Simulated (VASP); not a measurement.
System: rocksalt PbSe, space group Fm-3m (No. 225), 2 atoms in the primitive cell; cubic a = 6.121 Å. Starting point: PBEsol, VASP PAW PBE potentials, release 64 (Pb_d_GW, Se_GW), no spin polarisation, no spin-orbit coupling, 5×5×5 k mesh, 450 eV cutoff, Gaussian smearing of 0.01 eV (VASP 6.6.1). Many-body step: G0W0 with cutoff of the response function 150 eV, empty bands 100, GW iterations 1 and frequency points 50.

In PBEsol the smallest gap over these k points is 1.14 eV, with direct gaps of 1.15 eV at (0.40, 0.00, 0.00), 1.47 eV at (−0.20, 0.20, 0.00) and 6.55 eV at Γ.

### What does G0W0 give?

Over the k points that were corrected, the smallest gap goes from 1.14 eV in PBEsol (direct at (0.40, 0.00, 0.00) to within 0.02 eV) to 1.86 eV in G0W0 (direct at (0.40, 0.00, 0.00)), a change of +0.72 eV (+63 %). Counted from the valence top, the lowest empty level moves by +0.72 eV at (0.40, 0.00, 0.00), +0.86 eV at (−0.20, 0.20, 0.00) and +1.05 eV at Γ; over the 10 points that were corrected the shifts run from +0.72 to +1.05 eV: a spread of 0.33 eV on a mean of 0.90 eV, so one scissor shift doesn't describe them. The top filled level also moves against the valence top, by −0.31 eV at (0.40, 0.40, 0.00). The quasiparticle weight (renormalisation factor) lies between 0.80 and 0.83 for the top filled and first empty levels.

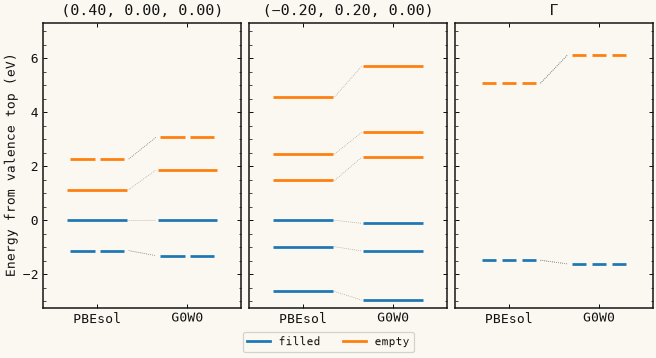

Levels at (0.40, 0.00, 0.00), (−0.20, 0.20, 0.00) and Γ in PBEsol and in G0W0, each set counted from its own valence top.

| k point | PBEsol direct gap (eV) | G0W0 direct gap (eV) |
| --- | --- | --- |
| (0.40, 0.00, 0.00) | 1.15 | 1.85 |
| (−0.20, 0.20, 0.00) | 1.47 | 2.44 |
| Γ | 6.55 | 7.73 |

Bands, screening cutoff and mesh are small and nothing is extrapolated, so the quasiparticle values aren't converged. The PAW data sets were made with another functional. An odd mesh through Γ misses points on the zone boundary, where band edges often lie. Spin-orbit coupling is left out, which matters for Pb and Se.

The VASP run behind this (2 atoms in its input) took 12 min of wall time on one MPI rank of Intel Xeon Platinum 8488C (Sapphire Rapids). Launch command: `mpirun -np 1 vasp_std > vasp.out`. The host was shared, so the time is rough.

A closer look at the VASP input:

There is a warning in the output of the VASP run above:

```
Automatic setting of frequency mesh for GW failed. Frequency mesh
properly not suitable for determining QP energies. Consider
increasing number of kpoints.
```

The frequency grid, with NOMEGA = 50 and OMEGAMAX left to VASP, is too coarse for a Kohn–Sham gap of 1.14 eV. The warning speaks of k-points, but it appears when OMEGAMAX/NOMEGA is more than about half the Kohn–Sham gap, and a denser frequency grid ends it on the same k mesh.

The run was repeated with these lines in the INCAR, and nothing else changed:

```
NOMEGA = 96
OMEGAMAX = 30
```

The warning no longer appears. A third run, with NOMEGA = 192, tests whether that is enough.

|  | first run | second run | third run |
| --- | --- | --- | --- |
| quasiparticle gap (eV) | 1.86 | 1.41 | 1.40 |

The coarse grid made the gap 0.45 eV wider than the second run's. Refining further moves it by only 0.01 eV, so about 1.40 eV is the value to keep from these settings. The k mesh, the bands and the response cutoff are unchanged, so this says nothing about their convergence.

All runs used VASP 6.6.1, the later ones in a build with local bug fixes that don't change this comparison. The second took 8.8 min on one core of an Intel Xeon 6975P-C, on a shared host.
